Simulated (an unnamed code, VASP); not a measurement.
# HfS2 in two plane-wave programs

One calculation is typed for both programs; each brings its own data sets and cutoff. How far apart do they land?

Method: plane waves, with VASP 6.6.1 beside it; G0W0 gap at PBE, in the unnamed code.

### Step 1. The starting structure

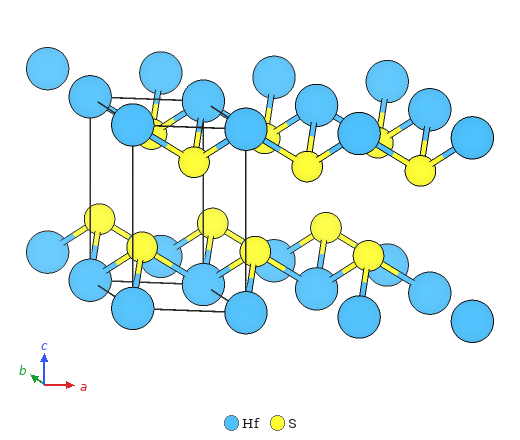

Start, viewed slightly off an axis; hafnium blue, sulfur yellow. 3×2×1 cells are drawn. Bonds to atoms that aren't drawn are left out. Some periodic images of atoms are drawn too.

### Step 2. VASP: G0W0 gap, PBE

Quasiparticle shifts depend on high empty states and on the cores, so they are the hardest test of two PAW sets.

Lines of VASP's logs that name or quote its potential files are left out.

INCAR

```
SYSTEM = HfS2
PREC = Accurate
ENCUT = 330
ISMEAR = 0
SIGMA = 0.01
LREAL = .FALSE.
GGA = PE
NBANDS = 296
LASPH = .TRUE.
ALGO = EVGW0
NELMGW = 1
ENCUTGW = 150
NOMEGA = 48
PRECFOCK = Fast
NBANDSGW = 24
LWAVE = .FALSE.
LCHARG = .FALSE.
```

POSCAR

```
HfS2
1.0
    3.5653644711      0.0000000000      0.0000000000
   -1.7826822356      3.0876962057      0.0000000000
    0.0000000000      0.0000000000      5.9319448761
Hf S
1 2
Direct
    0.0000000000      0.0000000000      0.0000000000
    0.3333333333      0.6666666667      0.2388795108
    0.6666666667      0.3333333333      0.7611204892
```

KPOINTS

```
Automatic mesh
0
Gamma
6 6 4
0 0 0
```

The projector-augmented-wave data sets are Hf_sv_GW and S_GW (PBE family, release 64).

The run is started by

```
mpirun -np 8 vasp_std
```

Numbers of over 12 decimals in the logs are rounded to 6 here.

The program printed:

```text
[banner, memory and clock lines left out]
running    8 mpi-ranks, on    1 nodes
 distrk:  each k-point on    8 cores,    1 groups
 distr:  one band on    1 cores,    8 groups

 POSCAR found type information on POSCAR HfS
 POSCAR found :  2 types and       3 ions
|                                                                             |
|           W    W    AA    RRRRR   N    N  II  N    N   GGGG   !!!           |
|           W    W   A  A   R    R  NN   N  II  NN   N  G    G  !!!           |
|           W    W  A    A  R    R  N N  N  II  N N  N  G       !!!           |
|           W WW W  AAAAAA  RRRRR   N  N N  II  N  N N  G  GGG   !            |
|           WW  WW  A    A  R   R   N   NN  II  N   NN  G    G                |
|           W    W  A    A  R    R  N    N  II  N    N   GGGG   !!!           |
|                                                                             |
|     For optimal performance we recommend to set                             |
|       NCORE = 2 up to number-of-cores-per-socket                            |
|     NCORE specifies how many cores store one orbital (NPAR=cpu/NCORE).      |
|     This setting can greatly improve the performance of VASP for DFT.       |
|     The default, NCORE=1 might be grossly inefficient on modern             |
|     multi-core architectures or massively parallel machines. Do your [...]  |
|     Unfortunately you need to use the default for GW and RPA                |
|     calculations (for HF NCORE is supported but not extensively tested      |
|     yet).                                                                   |
|                                                                             |

|                                                                             |
|           W    W    AA    RRRRR   N    N  II  N    N   GGGG   !!!           |
|           W    W   A  A   R    R  NN   N  II  NN   N  G    G  !!!           |
|           W    W  A    A  R    R  N N  N  II  N N  N  G       !!!           |
|           W WW W  AAAAAA  RRRRR   N  N N  II  N  N N  G  GGG   !            |
|           WW  WW  A    A  R   R   N   NN  II  N   NN  G    G                |
|           W    W  A    A  R    R  N    N  II  N    N   GGGG   !!!           |
|                                                                             |
|     The default for ENCUTGWSOFT is different in this version of VASP.       |
|     please manually set ENCUTGWSOFT =150 in the INCAR file.                 |
|                                                                             |

 LDA part: xc-table for (Slater+PW92), standard interpolation
 found WAVECAR, reading the header
 POSCAR, INCAR and KPOINTS ok, starting setup
 FFT: planning ... GRIDC
 FFT: planning ... GRID_SOFT
 FFT: planning ... GRID
 reading WAVECAR
 the WAVECAR file was read successfully
 initial charge from wavefunction

 The Fermi energy was updated, please check that it is located mid-gap
 values below the HOMO (VB) or above the LUMO (CB) will cause erroneous energies
 E-fermi :   5.3172

 calculate exact exchange contribution
 the WAVEDER file was read successfully
|                                                                             |
|           W    W    AA    RRRRR   N    N  II  N    N   GGGG   !!!           |
|           W    W   A  A   R    R  NN   N  II  NN   N  G    G  !!!           |
|           W    W  A    A  R    R  N N  N  II  N N  N  G       !!!           |
|           W WW W  AAAAAA  RRRRR   N  N N  II  N  N N  G  GGG   !            |
|           WW  WW  A    A  R   R   N   NN  II  N   NN  G    G                |
|           W    W  A    A  R    R  N    N  II  N    N   GGGG   !!!           |
|                                                                             |
|     Automatic setting of frequency mesh for GW failed. Frequency mesh       |
|     properly not suitable for determining QP energies. Consider             |
|     increasing number of kpoints.                                           |
|                                                                             |

energies w=
    0.000    0.000    0.928    0.000    1.852    0.000    2.769    0.000
    3.675    0.000    4.568    0.000    5.446    0.000    6.309    0.000
    7.155    0.000    7.985    0.000    8.801    0.000    9.603    0.000
   10.394    0.000   11.175    0.000   11.950    0.000   12.721    0.000
   13.491    0.000   14.263    0.000   15.041    0.000   15.828    0.000
   16.628    0.000   17.446    0.000   18.288    0.000   19.157    0.000
   20.062    0.000   21.008    0.000   22.004    0.000   23.060    0.000
   24.189    0.000   25.404    0.000   26.721    0.000   28.163    0.000
   29.754    0.000   31.529    0.000   33.531    0.000   35.813    0.000
   38.453    0.000   41.548    0.000   45.241    0.000   49.732    0.000
   55.322    0.000   62.478    0.000   71.965    0.000   85.133    0.000
  104.608    0.000  136.255    0.000  196.419    0.000  354.264    0.000
 responsefunction array rank=     288
 LDA part: xc-table for (Slater+PW92), standard interpolation

 allocating   6 responsefunctions rank=   288
 shmem allocating  48 responsefunctions rank=   288
 response function shared by NCSHMEM nodes    1
 Doing            6  frequencies on each core in blocks of           48
NQ=   1    0.0000    0.0000    0.0000,
|.........|.........|.........|.........|.........|.........|.........|.........
 performed       1322000 updates of chi_q(r,r)
 total number of BLAS operations        871.46 Gflops
NQ=   2    0.1667    0.0000    0.0000,
|.........|.........|.........|.........|.........|.........|.........|.........
 performed       3923000 updates of chi_q(r,r)
 total number of BLAS operations       2411.05 Gflops
NQ=   3    0.3333   -0.0000    0.0000,
|.........|.........|.........|.........|.........|.........|.........|.........
 performed       6524000 updates of chi_q(r,r)
 total number of BLAS operations       3883.46 Gflops
NQ=   4    0.5000    0.0000    0.0000,
|.........|.........|.........|.........|.........|.........|.........|.........
 performed       8372000 updates of chi_q(r,r)
 total number of BLAS operations       4898.40 Gflops
NQ=   5    0.1667    0.1667    0.0000,
|.........|.........|.........|.........|.........|.........|.........|.........
 performed      10973000 updates of chi_q(r,r)
 total number of BLAS operations       6472.14 Gflops
NQ=   6    0.3333    0.1667    0.0000,
|.........|.........|.........|.........|.........|.........|.........|.........
 performed      14000000 updates of chi_q(r,r)
 total number of BLAS operations       8264.00 Gflops
NQ=   7    0.3333    0.3333    0.0000,
|.........|.........|.........|.........|.........|.........|.........|.........
 performed      15606000 updates of chi_q(r,r)
 total number of BLAS operations       9201.00 Gflops
NQ=   8    0.0000    0.0000    0.2500,
|.........|.........|.........|.........|.........|.........|.........|.........
 performed      17212000 updates of chi_q(r,r)
 total number of BLAS operations      10223.15 Gflops
NQ=   9    0.1667    0.0000    0.2500,
|.........|.........|.........|.........|.........|.........|.........|.........
 performed      19813000 updates of chi_q(r,r)
 total number of BLAS operations      11796.88 Gflops
NQ=  10    0.0000    0.1667    0.2500,
|.........|.........|.........|.........|.........|.........|.........|.........
 performed      22385000 updates of chi_q(r,r)
 total number of BLAS operations      13353.43 Gflops
NQ=  11    0.3333   -0.0000    0.2500,
|.........|.........|.........|.........|.........|.........|.........|.........
 performed      24986000 updates of chi_q(r,r)
 total number of BLAS operations      14904.35 Gflops
NQ=  12    0.0000    0.3333    0.2500,
|.........|.........|.........|.........|.........|.........|.........|.........
 performed      27558000 updates of chi_q(r,r)
 total number of BLAS operations      16438.34 Gflops
NQ=  13    0.5000    0.0000    0.2500,
|.........|.........|.........|.........|.........|.........|.........|.........
 performed      30159000 updates of chi_q(r,r)
 total number of BLAS operations      17932.98 Gflops
NQ=  14    0.1667    0.1667    0.2500,
|.........|.........|.........|.........|.........|.........|.........|.........
 performed      33186000 updates of chi_q(r,r)
 total number of BLAS operations      19791.33 Gflops
NQ=  15    0.3333    0.1667    0.2500,
|.........|.........|.........|.........|.........|.........|.........|.........
 performed      36213000 updates of chi_q(r,r)
 total number of BLAS operations      21530.88 Gflops
NQ=  16   -0.1667    0.5000    0.2500,
|.........|.........|.........|.........|.........|.........|.........|.........
 performed      39240000 updates of chi_q(r,r)
 total number of BLAS operations      23270.43 Gflops
NQ=  17    0.3333    0.3333    0.2500,
|.........|.........|.........|.........|.........|.........|.........|.........
 performed      41017000 updates of chi_q(r,r)
 total number of BLAS operations      24330.03 Gflops
NQ=  18    0.0000    0.0000    0.5000,
|.........|.........|.........|.........|.........|.........|.........|.........
 performed      42339000 updates of chi_q(r,r)
 total number of BLAS operations      25207.57 Gflops
NQ=  19    0.1667    0.0000    0.5000,
|.........|.........|.........|.........|.........|.........|.........|.........
 performed      44940000 updates of chi_q(r,r)
 total number of BLAS operations      26792.77 Gflops
NQ=  20    0.3333   -0.0000    0.5000,
|.........|.........|.........|.........|.........|.........|.........|.........
 performed      47541000 updates of chi_q(r,r)
 total number of BLAS operations      28355.08 Gflops
NQ=  21    0.5000    0.0000    0.5000,
|.........|.........|.........|.........|.........|.........|.........|.........
 performed      49389000 updates of chi_q(r,r)
 total number of BLAS operations      29417.04 Gflops
NQ=  22    0.1667    0.1667    0.5000,
|.........|.........|.........|.........|.........|.........|.........|.........
 performed      51990000 updates of chi_q(r,r)
 total number of BLAS operations      31025.30 Gflops
NQ=  23    0.3333    0.1667    0.5000,
|.........|.........|.........|.........|.........|.........|.........|.........
 performed      55017000 updates of chi_q(r,r)
 total number of BLAS operations      32790.91 Gflops
NQ=  24    0.3333    0.3333    0.5000,
|.........|.........|.........|.........|.........|.........|.........|.........
 performed      56623000 updates of chi_q(r,r)
 total number of BLAS operations      33646.47 Gflops
 resolving degeneracies of screened two electron integrals

 calculate QP shifts <psi_nk| G(iteration)W_0 |psi_nk>: iteration 1
 entering main loop
```

Hardware: 8 MPI ranks of AMD EPYC 9R45 (Zen 5), shared host.

Parts of OUTCAR (step 2):

```text
ion  position               nearest neighbor table
   1  0.000  0.000  0.000-   2 2.50   3 2.50   3 2.50   2 2.50   3 2.50   2 2.50
   2  0.333  0.667  0.239-   1 2.50   1 2.50   1 2.50
   3  0.667  0.333  0.761-   1 2.50   1 2.50   1 2.50

  LATTYP: Found a hexagonal cell.
 ALAT       =     3.5653644711
 C/A-ratio  =     1.6637695597

 Subroutine GETGRP returns: Found 12 space group operations
 (whereof 12 operations were pure point group operations)

The static configuration has the point symmetry D_3d.

 Found     24 irreducible k-points:

   k-points           NKPTS =     24   k-points in BZ     NKDIM =    144   number of bands    NBANDS=    296

   dimension x,y,z NGX =    24 NGY =   24 NGZ =   36
   dimension x,y,z NGXF=    48 NGYF=   48 NGZF=   72

   ENCUT  =  330.0 eV  24.25 Ry    4.92 a.u.   5.28  5.28  8.79*2*pi/ulx,y,z

   NELECT =      24.0000    total number of electrons

  energy-cutoff  :      330.00
  volume of cell :       65.30
      direct lattice vectors                 reciprocal lattice vectors
     3.565364471  0.000000000  0.000000000     0.280476234  0.161933029  0.000000000
    -1.782682236  3.087696206  0.000000000     0.000000000  0.323866059  0.000000000
     0.000000000  0.000000000  5.931944876     0.000000000  0.000000000  0.168578775

 k-points in reciprocal lattice and weights: Automatic mesh
   0.00000000  0.00000000  0.00000000       0.007
   0.16666667  0.00000000  0.00000000       0.042
   0.33333333 -0.00000000  0.00000000       0.042
   0.50000000  0.00000000  0.00000000       0.021
   0.16666667  0.16666667  0.00000000       0.042
   0.33333333  0.16666667  0.00000000       0.083
   0.33333333  0.33333333  0.00000000       0.014
   0.00000000  0.00000000  0.25000000       0.014
   0.16666667  0.00000000  0.25000000       0.042
[...]
0.33333333  0.16666667  0.50000000       0.083
   0.33333333  0.33333333  0.50000000       0.014

 E-fermi :   5.3172

 QP shifts <psi_nk| G(iteration)W_0 |psi_nk>: iteration 1
 for sc-GW calculations column KS-energies equals QP-energies in previous step
 and V_xc(KS)=  KS-energies - (<T + V_ion + V_H > + <T+V_H+V_ion>^1  + <V_x>^1)
 k-point   1 :       0.0000    0.0000    0.0000
  band No.  KS-energies  QP-energies   sigma(KS)   V_xc(KS)     V^pw_x(r,r')   Z            occupation Imag(sigma)
    ...
      9       1.8834       1.1193     -14.4631     -13.4481     -16.7437       0.7529       2.0000       0.4046
     10       4.7174       3.9799     -14.4253     -13.4552     -15.8456       0.7603       2.0000       0.2494
     11       4.7898       4.0772     -14.7405     -13.8090     -16.0462       0.7651       2.0000       0.2267
     12       4.7898       4.0772     -14.7405     -13.8090     -16.0462       0.7651       2.0000       0.2267
     13       6.8053       7.3908     -12.2831     -13.0364      -7.9385       0.7773       0.0000      -0.3149
     14       6.8053       7.3908     -12.2831     -13.0364      -7.9385       0.7773       0.0000      -0.3149
     15       7.4825       8.0161     -11.8190     -12.5103      -7.3090       0.7719       0.0000      -0.3626
     16      10.5112      11.2210     -12.8422     -13.7588      -8.4636       0.7743       0.0000      -0.3656
    ...

 k-point   2 :       0.1667    0.0000    0.0000
  band No.  KS-energies  QP-energies   sigma(KS)   V_xc(KS)     V^pw_x(r,r')   Z            occupation Imag(sigma)
    ...
      9       2.0545       1.2864     -14.5339     -13.5136     -16.7928       0.7528       2.0000       0.3942
     10       3.1198       2.3309     -13.9877     -12.9523     -15.6874       0.7619       2.0000       0.3078
     11       4.1248       3.4239     -14.3710     -13.4561     -15.7061       0.7661       2.0000       0.2424
     12       4.7298       4.0106     -14.4956     -13.5487     -15.9570       0.7595       2.0000       0.2505
     13       6.7039       7.2041     -12.0099     -12.6516      -7.8480       0.7795       0.0000      -0.3001
     14       7.6359       8.2159     -12.6073     -13.3568      -8.0923       0.7738       0.0000      -0.3580
     15       7.9591       8.5105     -12.0371     -12.7498      -7.4713       0.7737       0.0000      -0.3786
     16      10.0384      10.6323     -11.9154     -12.6709      -7.5746       0.7861       0.0000      -0.3353
    ...

 k-point   3 :       0.3333   -0.0000    0.0000
  band No.  KS-energies  QP-energies   sigma(KS)   V_xc(KS)     V^pw_x(r,r')   Z            occupation Imag(sigma)
    ...
      9       1.6035       0.6661     -13.5640     -12.3249     -16.1106       0.7565       2.0000       0.4703
     10       2.2360       1.4691     -14.5720     -13.5529     -16.8247       0.7526       2.0000       0.3879
     11       3.5718       2.7855     -14.3070     -13.2742     -16.0113       0.7613       2.0000       0.2858
     12       3.7501       2.9896     -13.9256     -12.9209     -15.6353       0.7570       2.0000       0.2988
     13       6.2262       6.6381     -11.8052     -12.3341      -7.9543       0.7789       0.0000      -0.2655
     14       8.5826       9.2637     -12.7785     -13.6649      -7.7254       0.7685       0.0000      -0.4375
     15       8.8562       9.4858     -12.4685     -13.2864      -7.4513       0.7699       0.0000      -0.4517
     16      11.0272      11.6529     -12.1975     -12.9943      -7.5534       0.7853       0.0000      -0.3976
    ...

 k-point   4 :       0.5000    0.0000    0.0000
  band No.  KS-energies  QP-energies   sigma(KS)   V_xc(KS)     V^pw_x(r,r')   Z            occupation Imag(sigma)
    ...
      9       2.1785       1.3974     -13.5356     -12.4995     -15.6736       0.7539       2.0000       0.4096
     10       2.1971       1.4312     -14.5108     -13.4918     -16.7844       0.7517       2.0000       0.3932
     11       2.8744       1.9891     -13.5849     -12.4111     -15.7355       0.7542       2.0000       0.3754
     12       3.5247       2.6979     -14.3660     -13.2775     -16.2138       0.7596       2.0000       0.2970
     13       6.0429       6.4259     -11.8125     -12.3037      -8.0979       0.7798       0.0000      -0.2507
     14       9.0647       9.8282     -13.1967     -14.1963      -7.8254       0.7638       0.0000      -0.4829
     15       9.1206       9.7550     -12.7482     -13.5742      -7.4886       0.7680       0.0000      -0.4631
     16      11.2770      11.7059     -10.8414     -11.3868      -5.9800       0.7864       0.0000      -0.4669
    ...

[... 4 further parts left out ...]
```

### A fault in the set-up: too few frequencies

One thing was left open. The log of VASP's run of step 2 says:

```text
 -----------------------------------------------------------------------------
|                                                                             |
|           W    W    AA    RRRRR   N    N  II  N    N   GGGG   !!!           |
|           W    W   A  A   R    R  NN   N  II  NN   N  G    G  !!!           |
|           W    W  A    A  R    R  N N  N  II  N N  N  G       !!!           |
|           W WW W  AAAAAA  RRRRR   N  N N  II  N  N N  G  GGG   !            |
|           WW  WW  A    A  R   R   N   NN  II  N   NN  G    G                |
|           W    W  A    A  R    R  N    N  II  N    N   GGGG   !!!           |
|                                                                             |
|     Automatic setting of frequency mesh for GW failed. Frequency mesh       |
|     properly not suitable for determining QP energies. Consider             |
|     increasing number of kpoints.                                           |
|                                                                             |
 -----------------------------------------------------------------------------
```

With NOMEGA = 48 and the range left to VASP, the grid reaches 354 eV, and near 10 eV its points lie 0.79 eV apart. Its first step, 0.93 eV, is too large beside a starting gap of 1.05 eV. The warning suggests more k points, but the grid itself can be refined on the same mesh. Unless CSHIFT is set, fewer frequencies also mean a wider broadening of the response, and a wide broadening shifts the quasiparticle levels.

The rerun takes more frequencies, sets the end of the grid's dense part (OMEGAMAX), and fixes CSHIFT so that grid and broadening can be tested one at a time. After a fresh ground state and empty bands, the GW step runs with these changes:

```diff
-NOMEGA = 48
+NOMEGA = 384
+KPAR = 2
+MAXMEM = 1400
+OMEGAMAX = 30
+CSHIFT = 0.2
```

MAXMEM only caps each rank's memory and KPAR shares the k points among the ranks. All runs of the test:

| run | NOMEGA | OMEGAMAX (eV) | CSHIFT (eV) | spacing near 10 eV (eV) | grid warning | gap (eV) |
| --- | --- | --- | --- | --- | --- | --- |
| first run | 48 | default | default | 0.79 | yes | 2.170 |
| the same again | 48 | default | default | 0.79 | yes | 2.170 |
| test | 192 | 30 | 0.4 | 0.31 | no | 1.990 |
| test | 192 | 30 | 0.2 | 0.31 | no | 1.970 |
| rerun | 384 | 30 | 0.2 | 0.15 | no | 1.968 |

Doubling the grid from 192 to 384 points moves the gap by 2 meV, and the warning is gone. Halving the broadening from 0.4 to 0.2 eV moves it by 20 meV. The rerun is thus converged in the frequency integration to about 0.02 eV. The first run was on 8 MPI ranks of AMD EPYC 9R45 (Zen 5), shared host. The new runs used another build of VASP 6.6.1, on 16 MPI ranks of AMD EPYC (Zen 4) in a virtual machine, shared host.

The quasiparticle gap on this mesh is 1.97 eV, not 2.17 eV: the first grid put it 0.20 eV (10 %) too high. The smallest direct gap goes from 3.09 to 2.86 eV. Any other number that rests on VASP's first quasiparticle levels is still that of the coarse grid. The reruns keep the bands, response cutoff and k mesh of the first, so they say nothing about convergence in those.

[end of part 1 of 2]

[Lines on the potential files, build, host, timing and source positions are cut from VASP's logs without a mark.]

[Logs are printed without paths, hosts, clocks, repeated set-up lines and the standing remarks that a program may print on its own settings, such as how far it seeks lower states.]

[Hosts, paths, dates, database ids (printed as entryN), source tags and the programs' standing remarks are cut or masked in the printed files.]
